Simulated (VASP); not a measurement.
## Geometry relaxation, with input and output: Ga$_{3}$BAs$_{4}$ (part 5 of 6)

Ga$_{3}$BAs$_{4}$ (8 atoms in the cell); Kohn-Sham DFT of a periodic cell, PBEsol, VASP PAW PBE potentials, recommended, no spin polarisation (VASP 6.6.1); cutoff 200 eV, 7×7×4 k-mesh, Gaussian smearing of 0.02 eV. 

Geometry of the input (Å; fractional positions):
```
0.0000  2.7534  -2.7534
-2.7534  -5.5069  -2.7534
-5.5069  2.7534  2.7534
Ga 0.7500  0.5000  0.2500
Ga 0.0000  0.0000  0.0000
Ga 0.2500  0.5000  0.7500
B  0.5000  -0.0000  0.5000
As 0.9375  0.8750  0.3125
As 0.1875  0.3750  0.0625
As 0.4375  0.8750  0.8125
As 0.6875  0.3750  0.5625
```

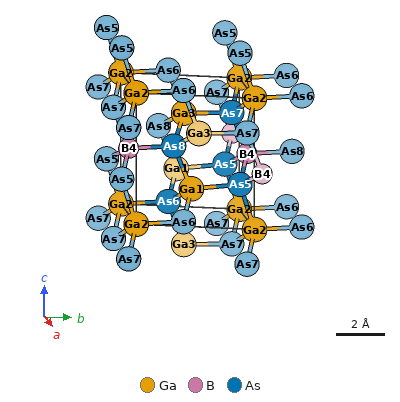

Fig. 1: The geometry at step 1, counting from 0 (ball-and-stick view of the cell of the calculation, seen slightly off an axis; neighbours outside the cell are drawn fainter; atoms are numbered from 1 in the order of the input).

Parts of OUTCAR, continued
```
  FREE ENERGIE OF THE ION-ELECTRON SYSTEM (eV)
  ---------------------------------------------------
  free  energy   TOTEN  =       -37.8037917805 eV

  energy  without entropy=      -37.8036765812  energy(sigma->0) =      -37.80373418

[... ionic steps 4 to 27 ...]

--------------------------------------- Ionic step       28  -------------------------------------------

 number of electron      62.0000114 magnetization

------------------------ aborting loop because EDIFF is reached ----------------------------------------

  FORCE on cell =-STRESS in cart. coord.  units (eV):
  Direction    XX          YY          ZZ          XY          YZ          ZX
  --------------------------------------------------------------------------------------
  -------------------------------------------------------------------------------------
  Total        0.0130275      0.0172970      0.0172970     -0.0087615     -0.0006223     -0.0087616
  in kB        0.1453335      0.1929639      0.1929639     -0.0977429     -0.0069422     -0.0977435
  external PRESSURE =       0.1770871 kB  Pullay stress =       0.0000000 kB

 VOLUME and BASIS-vectors are now :
 -----------------------------------------------------------------------------
  energy-cutoff  :      200.00
  volume of cell :      143.62
      direct lattice vectors                 reciprocal lattice vectors
    -0.000000000  2.607128558 -2.607128558    -0.047499362  0.144077618 -0.239486129
    -2.632825916 -5.233428050 -2.626299491    -0.094998723 -0.095408511 -0.095408511
    -5.255690915  2.616558640  2.616558640    -0.142680556  0.047794667  0.047794667

 POSITION                                       TOTAL-FORCE (eV/Angst)
 -----------------------------------------------------------------------------------
     -2.73498     -0.00408     -2.61121        -0.004102      0.001546      0.001546
     -2.63962     -2.61985     -5.22698        -0.001876     -0.002028     -0.002028
     -5.17661     -0.02063     -0.02063        -0.001192     -0.003781     -0.003781
     -5.26262     -2.61573     -2.61573         0.003016     -0.001812     -0.001812
     -4.17653     -1.31433     -3.92145         0.003775      0.001338      0.001338
     -1.35243     -1.35719     -1.35719        -0.000479      0.001011      0.001011
     -6.42358     -1.42255     -1.42255         0.003608     -0.003464     -0.003464
     -3.79517      1.45818     -1.14895        -0.002750      0.007190      0.007190
 -----------------------------------------------------------------------------------
    total drift:                                0.010823     -0.000246      0.000270

  FREE ENERGIE OF THE ION-ELECTRON SYSTEM (eV)
  ---------------------------------------------------
  free  energy   TOTEN  =       -39.1520096175 eV

  energy  without entropy=      -39.1520096175  energy(sigma->0) =      -39.15200962

--------------------------------------- Ionic step       29  -------------------------------------------

 number of electron      62.0000115 magnetization

------------------------ aborting loop because EDIFF is reached ----------------------------------------

  FORCE on cell =-STRESS in cart. coord.  units (eV):
  Direction    XX          YY          ZZ          XY          YZ          ZX
  --------------------------------------------------------------------------------------
  -------------------------------------------------------------------------------------
  Total       -0.0012858      0.0030928      0.0030928     -0.0101615      0.0018940     -0.0101616
  in kB       -0.0143443      0.0345023      0.0345023     -0.1133593      0.0211295     -0.1133601
  external PRESSURE =       0.0182201 kB  Pullay stress =       0.0000000 kB

 VOLUME and BASIS-vectors are now :
 -----------------------------------------------------------------------------
  energy-cutoff  :      200.00
  volume of cell :      143.62
      direct lattice vectors                 reciprocal lattice vectors
    -0.000000000  2.607094421 -2.607094421    -0.047498182  0.144081582 -0.239487188
    -2.632911233 -5.233520744 -2.626426323    -0.094996363 -0.095405605 -0.095405605
    -5.255699168  2.616577436  2.616577436    -0.142679972  0.047794686  0.047794686

 POSITION                                       TOTAL-FORCE (eV/Angst)
 -----------------------------------------------------------------------------------
     -2.73507     -0.00406     -2.61115        -0.005077      0.001124      0.001124
     -2.63975     -2.61996     -5.22706        -0.002502     -0.002862     -0.002862
     -5.17668     -0.02066     -0.02066        -0.001620     -0.004999     -0.004999
     -5.26257     -2.61585     -2.61585         0.000950     -0.002014     -0.002014
     -4.17664     -1.31449     -3.92159         0.006300      0.002854      0.002854
     -1.35244     -1.35728     -1.35728        -0.000894      0.001850      0.001850
     -6.42368     -1.42267     -1.42267         0.005250     -0.003202     -0.003202
     -3.79520      1.45818     -1.14891        -0.002406      0.007249      0.007249
 -----------------------------------------------------------------------------------
    total drift:                                0.008410      0.001898      0.002411

  FREE ENERGIE OF THE ION-ELECTRON SYSTEM (eV)
  ---------------------------------------------------
  free  energy   TOTEN  =       -39.1520109981 eV

  energy  without entropy=      -39.1520109981  energy(sigma->0) =      -39.15201100

--------------------------------------- Ionic step       30  -------------------------------------------

 number of electron      62.0000114 magnetization

 Free energy of the ion-electron system (eV)
  ---------------------------------------------------
  ext. energy  EPLUGINS =         0.00000000
  ---------------------------------------------------
  free energy    TOTEN  =       -39.15202303 eV

  energy without entropy =      -39.15202303  energy(sigma->0) =      -39.15202303

 E-fermi :   5.9219     XC(G=0): -10.5434

 val. band max:        5.8255323836   @ k =   0.0000   0.0000   0.0000
 cond. band min:       6.2641627482   @ k =   0.0000   0.4286   0.0000
 fundamental gap:      0.4386303646
 Fermi energy:         5.9219399772

 k-point     1 :       0.0000    0.0000    0.0000
  band No.  band energies     occupation
      1      -9.9614      2.00000
      2      -9.9056      2.00000
      3      -9.8444      2.00000
      4      -9.8200      2.00000
      5      -9.7865      2.00000
      6      -9.7660      2.00000
      7      -9.7624      2.00000
      8      -9.7150      2.00000
      9      -9.7128      2.00000
     10      -9.6909      2.00000
     11      -9.6727      2.00000
     12      -9.6452      2.00000
     13      -9.6196      2.00000
     14      -9.6004      2.00000
     15      -9.5811      2.00000
     16      -8.8404      2.00000
     17      -6.3815      2.00000
     18      -6.0930      2.00000
     19      -5.8963      2.00000
     20      -2.4779      2.00000
     21      -1.8867      2.00000
     22      -1.3815      2.00000
     23       1.2303      2.00000
     24       1.3912      2.00000
     25       1.8884      2.00000
     26       3.3848      2.00000
     27       3.9184      2.00000
     28       4.4187      2.00000
     29       5.3644      2.00000
     30       5.6235      2.00000
     31       5.8255      2.00000
     32       6.3835      0.00000
     33       7.3205      0.00000
     34       7.7615      0.00000
     35       8.0271      0.00000
     36       8.9106      0.00000
     37       8.9821      0.00000

 k-point     2 :       0.1429   -0.0000   -0.0000
  band No.  band energies     occupation
      1      -9.9559      2.00000
      2      -9.8971      2.00000
      3      -9.8413      2.00000
      4      -9.8291      2.00000
      5      -9.7790      2.00000
      6      -9.7649      2.00000
      7      -9.7534      2.00000
      8      -9.7183      2.00000
      9      -9.7011      2.00000
     10      -9.6853      2.00000
     11      -9.6737      2.00000
     12      -9.6383      2.00000
     13      -9.6164      2.00000
     14      -9.5943      2.00000
     15      -9.5812      2.00000
     16      -8.6143      2.00000
     17      -6.2860      2.00000
     18      -5.9870      2.00000
     19      -5.7440      2.00000
     20      -2.2770      2.00000
     21      -1.8624      2.00000
     22      -1.3985      2.00000
     23       0.7587      2.00000
     24       1.1997      2.00000
     25       1.7498      2.00000
     26       2.8143      2.00000
     27       3.1029      2.00000
     28       3.6421      2.00000
     29       4.0692      2.00000
     30       4.9172      2.00000
     31       5.2748      2.00000
     32       7.4473      0.00000
     33       8.1405      0.00000
     34       8.4233      0.00000
     35       8.9958      0.00000
     36       9.2815      0.00000
     37       9.6431      0.00000

 k-point     3 :       0.2857   -0.0000   -0.0000
  band No.  band energies     occupation
      1      -9.9556      2.00000
      2      -9.9143      2.00000
      3      -9.8552      2.00000
      4      -9.8418      2.00000
      5      -9.7783      2.00000
      6      -9.7723      2.00000
      7      -9.7547      2.00000
      8      -9.7181      2.00000
      9      -9.6985      2.00000
     10      -9.6802      2.00000
     11      -9.6718      2.00000
     12      -9.6381      2.00000
     13      -9.6278      2.00000
     14      -9.5976      2.00000
     15      -9.5918      2.00000
     16      -7.9887      2.00000
     17      -6.0072      2.00000
     18      -5.7226      2.00000
     19      -5.5271      2.00000
     20      -2.1545      2.00000
     21      -1.6740      2.00000
     22      -1.5586      2.00000
     23       0.1911      2.00000
     24       0.8094      2.00000
     25       1.1724      2.00000
     26       1.7059      2.00000
     27       2.0268      2.00000
     28       2.6787      2.00000
     29       3.1294      2.00000
     30       3.6156      2.00000
     31       4.6192      2.00000
     32       7.7696      0.00000
     33       8.4374      0.00000
     34       8.7076      0.00000
     35       9.2520      0.00000
     36       9.6439      0.00000
     37       9.8615      0.00000

 k-point     4 :       0.4286    0.0000   -0.0000
  band No.  band energies     occupation
      1      -9.9579      2.00000
      2      -9.9294      2.00000
      3      -9.8738      2.00000
      4      -9.8376      2.00000
      5      -9.7872      2.00000
      6      -9.7735      2.00000
      7      -9.7415      2.00000
      8      -9.7083      2.00000
      9      -9.6984      2.00000
     10      -9.6758      2.00000
     11      -9.6699      2.00000
     12      -9.6437      2.00000
     13      -9.6181      2.00000
     14      -9.6079      2.00000
     15      -9.5821      2.00000
     16      -7.0750      2.00000
     17      -6.0618      2.00000
     18      -5.6392      2.00000
     19      -5.3609      2.00000
     20      -2.2895      2.00000
     21      -1.6087      2.00000
     22      -1.4180      2.00000
     23      -0.3420      2.00000
     24       0.3720      2.00000
     25       0.7410      2.00000
     26       1.2645      2.00000
     27       1.7261      2.00000
     28       2.3002      2.00000
     29       2.4367      2.00000
     30       2.9142      2.00000
     31       3.7939      2.00000
     32       7.7588      0.00000
     33       8.6291      0.00000
     34       8.9743      0.00000
     35       9.2545      0.00000
     36       9.6653      0.00000
     37       9.7976      0.00000

 k-point     5 :       0.0000    0.1429    0.0000
  band No.  band energies     occupation
      1      -9.9641      2.00000
      2      -9.9034      2.00000
      3      -9.8447      2.00000
      4      -9.8182      2.00000
      5      -9.7864      2.00000
      6      -9.7614      2.00000
      7      -9.7600      2.00000
      8      -9.7159      2.00000
      9      -9.7134      2.00000
     10      -9.6868      2.00000
     11      -9.6723      2.00000
     12      -9.6427      2.00000
     13      -9.6141      2.00000
     14      -9.5966      2.00000
     15      -9.5791      2.00000
     16      -8.7647      2.00000
     17      -6.6194      2.00000
     18      -6.1720      2.00000
     19      -5.7412      2.00000
     20      -2.1541      2.00000
     21      -2.0119      2.00000
     22      -1.5242      2.00000
     23       1.1520      2.00000
     24       1.8280      2.00000
     25       2.0085      2.00000
     26       3.4872      2.00000
     27       3.9584      2.00000
     28       4.4801      2.00000
     29       4.5382      2.00000
     30       5.4930      2.00000
     31       5.7097      2.00000
     32       6.3719      0.00000
     33       7.2836      0.00000
     34       8.0869      0.00000
     35       8.2726      0.00000
     36       8.8331      0.00000
     37       9.1289      0.00000

 [... the levels of 18 k-points are left out ...]

 k-point    24 :       0.0000    0.1429    0.2500
  band No.  band energies     occupation
      1      -9.9557      2.00000
      2      -9.9029      2.00000
      3      -9.8428      2.00000
      4      -9.8209      2.00000
      5      -9.7817      2.00000
      6      -9.7709      2.00000
      7      -9.7644      2.00000
      8      -9.7171      2.00000
      9      -9.7136      2.00000
     10      -9.6937      2.00000
     11      -9.6746      2.00000
     12      -9.6469      2.00000
     13      -9.6240      2.00000
     14      -9.6054      2.00000
     15      -9.5861      2.00000
     16      -8.5378      2.00000
     17      -7.0618      2.00000
     18      -6.5245      2.00000
     19      -5.3243      2.00000
     20      -2.3344      2.00000
     21      -1.6030      2.00000
     22      -0.6782      2.00000
     23       0.5044      2.00000
     24       1.8791      2.00000
     25       2.4949      2.00000
     26       3.2490      2.00000
     27       3.6950      2.00000
     28       3.7475      2.00000
     29       4.4993      2.00000
     30       4.5890      2.00000
     31       4.9536      2.00000
     32       6.5822      0.00000
     33       7.9434      0.00000
     34       8.2413      0.00000
     35       8.6673      0.00000
     36       9.2841      0.00000
     37       9.4634      0.00000

 [... further k-points ...]

------------------------ aborting loop because EDIFF is reached ----------------------------------------

  FORCE on cell =-STRESS in cart. coord.  units (eV):
  Direction    XX          YY          ZZ          XY          YZ          ZX
  --------------------------------------------------------------------------------------
  -------------------------------------------------------------------------------------
  Total       -0.0128961     -0.0074599     -0.0074599     -0.0013473     -0.0106159     -0.0013474
  in kB       -0.1438564     -0.0832151     -0.0832151     -0.0150289     -0.1184210     -0.0150301
  external PRESSURE =      -0.1034289 kB  Pullay stress =       0.0000000 kB

 VOLUME and BASIS-vectors are now :
 -----------------------------------------------------------------------------
  energy-cutoff  :      200.00
  volume of cell :      143.63
      direct lattice vectors                 reciprocal lattice vectors
    -0.000000000  2.607042610 -2.607042610    -0.047500860  0.144087057 -0.239489335
    -2.632675280 -5.233675483 -2.626632873    -0.095001719 -0.095402278 -0.095402278
    -5.255940223  2.616936235  2.616936235    -0.142675010  0.047786544  0.047786544

 POSITION                                       TOTAL-FORCE (eV/Angst)
 -----------------------------------------------------------------------------------
     -2.73531     -0.00386     -2.61090        -0.001772      0.001976      0.001976
     -2.63970     -2.62025     -5.22729         0.001433     -0.001598     -0.001598
     -5.17685     -0.02065     -0.02065        -0.002498     -0.000879     -0.000879
     -5.26214     -2.61597     -2.61597         0.000147      0.000676      0.000676
     -4.17632     -1.31456     -3.92160         0.006340      0.002013      0.002013
     -1.35235     -1.35734     -1.35734        -0.003266     -0.000502     -0.000502
     -6.42350     -1.42275     -1.42275         0.003403     -0.003355     -0.003355
     -3.79534      1.45866     -1.14838        -0.003787      0.001668      0.001668
 -----------------------------------------------------------------------------------
    total drift:                                0.010065      0.004147      0.004660

  FREE ENERGIE OF THE ION-ELECTRON SYSTEM (eV)
  ---------------------------------------------------
  free  energy   TOTEN  =       -39.1520230304 eV

  energy  without entropy=      -39.1520230304  energy(sigma->0) =      -39.15202303

 reached required accuracy - stopping structural energy minimisation
```

CONTCAR
```
Ga3BAs4
   1.00000000000000
    -0.0000000000000000    2.6070426099210202   -2.6070426099210202
    -2.6326752800947939   -5.2336754825565164   -2.6266328726354948
    -5.2559402230161600    2.6169362349510568    2.6169362349510568
  Ga              B               As
     3     1     4
Direct
     0.7546567751024179    0.5093135502048359    0.2653100045102168
     0.9997243677077423    0.9994487354154846    0.0016127579183550
     0.2478755498878040    0.4957510997756080    0.7366336584756187
     0.4995254937377239    0.9990509874754476    0.5007596944527969
     0.9481498498359126    0.8962996996718258    0.3456388564652713
     0.1937312343540176    0.3874624687080352    0.0632209407203542
     0.4408556631655935    0.8817113263311871    0.7804960960866758
     0.6654810662087877    0.3309621324175754    0.5563279913707110

  0.00000000E+00  0.00000000E+00  0.00000000E+00
  0.00000000E+00  0.00000000E+00  0.00000000E+00
  0.00000000E+00  0.00000000E+00  0.00000000E+00
  0.00000000E+00  0.00000000E+00  0.00000000E+00
  0.00000000E+00  0.00000000E+00  0.00000000E+00
  0.00000000E+00  0.00000000E+00  0.00000000E+00
  0.00000000E+00  0.00000000E+00  0.00000000E+00
  0.00000000E+00  0.00000000E+00  0.00000000E+00
```

Trajectory as extended XYZ (Å, eV, eV/Å), 22 of the 30 frames kept, from step=0 to step=29
```
8
Lattice="0.0000 2.7534 -2.7534 -2.7534 -5.5069 -2.7534 -5.5069 2.7534 2.7534" Properties=species:S:1:pos:R:3:forces:R:3 step=0 energy=-36.20411
Ga   -2.7534    0.0000   -2.7534    0.0000   0.0808   0.0808
Ga    0.0000    0.0000    0.0000    0.0228  -0.0986  -0.0986
Ga   -5.5069    0.0000    0.0000    0.1367   0.0665   0.0665
B    -2.7534    2.7534    0.0000   -0.0980  -0.0422  -0.0422
As   -4.1302   -1.3767   -4.1302   -2.5169   0.0359   0.0359
As   -1.3767   -1.3767   -1.3767   -0.0438  -0.0623  -0.0623
As   -6.8836   -1.3767   -1.3767    1.2554  -1.2399  -1.2399
As   -4.1302    1.3767   -1.3767    1.2439   1.2597   1.2597
8
Lattice="0.0000 2.3284 -2.3284 -2.3235 -4.6539 -2.3254 -4.6477 2.3267 2.3267" Properties=species:S:1:pos:R:3:forces:R:3 step=1 energy=132.24360
Ga   -2.3237    0.0044   -2.3241   -2.4546  -0.7459  -0.7459
Ga   -4.6468    2.3227    2.3227    1.0502   2.4787   2.4787
Ga   -4.6420    0.0029    0.0029    0.3036  -0.9453  -0.9453
B    -2.3279    2.3258   -0.0026    0.4135  -0.0534  -0.0534
As   -3.5879   -1.1607   -3.4891   -9.1990   1.2403   1.2403
As   -1.1636   -1.1657   -1.1657    0.0170  -3.1446  -3.1446
As   -5.7582   -1.2136   -1.2136    8.5968  -3.1590  -3.1590
As   -3.4350    1.2157   -1.1127    1.2724   4.3292   4.3292
8
Lattice="0.0000 2.6285 -2.6285 -2.6271 -5.2562 -2.6276 -5.2544 2.6280 2.6280" Properties=species:S:1:pos:R:3:forces:R:3 step=3 energy=-38.03670
Ga   -2.6271    0.0009   -2.6276   -0.1293   0.0556   0.0556
Ga   -5.2542    2.6273    2.6273    0.0237  -0.0308  -0.0308
Ga   -5.2533    0.0005    0.0005    0.2050   0.0263   0.0263
B    -2.6279    2.6280   -0.0006   -0.1618  -0.0526  -0.0526
As   -3.9589   -1.3134   -3.9419   -3.2404   0.0453   0.0453
As   -1.3139   -1.3144   -1.3144   -0.0779  -0.1001  -0.1001
As   -6.5588   -1.3229   -1.3229    1.7004  -1.6506  -1.6506
As   -3.9317    1.3235   -1.3051    1.6804   1.7069   1.7069
```

(Continued in part 6 of 6.)

The PBEsol cell relaxation behind this (8 atoms in its input) took 12 min of wall time on 2 MPI ranks of Intel Xeon Platinum 8559C (Emerald Rapids). Command: `mpirun -np 2 vasp_std > vasp.out`. The host was shared with other jobs.

A second look at the settings:

A setting needs another look in the VASP run above. ENCUT = 200 eV lies below the default cutoff (ENMAX) of the B potential. An incomplete basis shows most in the stress, where it acts as a false pressure (Pulay stress), and so also in a relaxed cell. The usual choice for stresses is about 1.3 times the largest ENMAX.

So the calculation was run again with this line in the INCAR, and nothing else changed:

```
ENCUT = 420
```

|  | first run | second run |
| --- | --- | --- |
| relaxed volume per atom (Å³) | 17.95 | 20.15 |
| relaxed length of the first cell vector (Å) | 3.687 | 3.832 |
| relaxed length of the second cell vector (Å) | 6.420 | 6.658 |
| relaxed length of the third cell vector (Å) | 6.428 | 6.691 |
| gap on the k mesh (eV) | 0.44 | 0.34 |

With the change the relaxed volume per atom grows by 2.20 Å³ (12 %) and the gap falls by 0.10 eV. As far as this setting goes, the second run's values are the better ones. The other settings and the input cell are as before, and weren't tested. The table's cell vectors are those of the input file, which needn't be the axes named or drawn above.

Both runs used VASP 6.6.1, the later one in a build with local bug fixes that don't change this comparison. The second took 55 min on one core of an Intel Xeon Platinum 8375C, on a shared host.
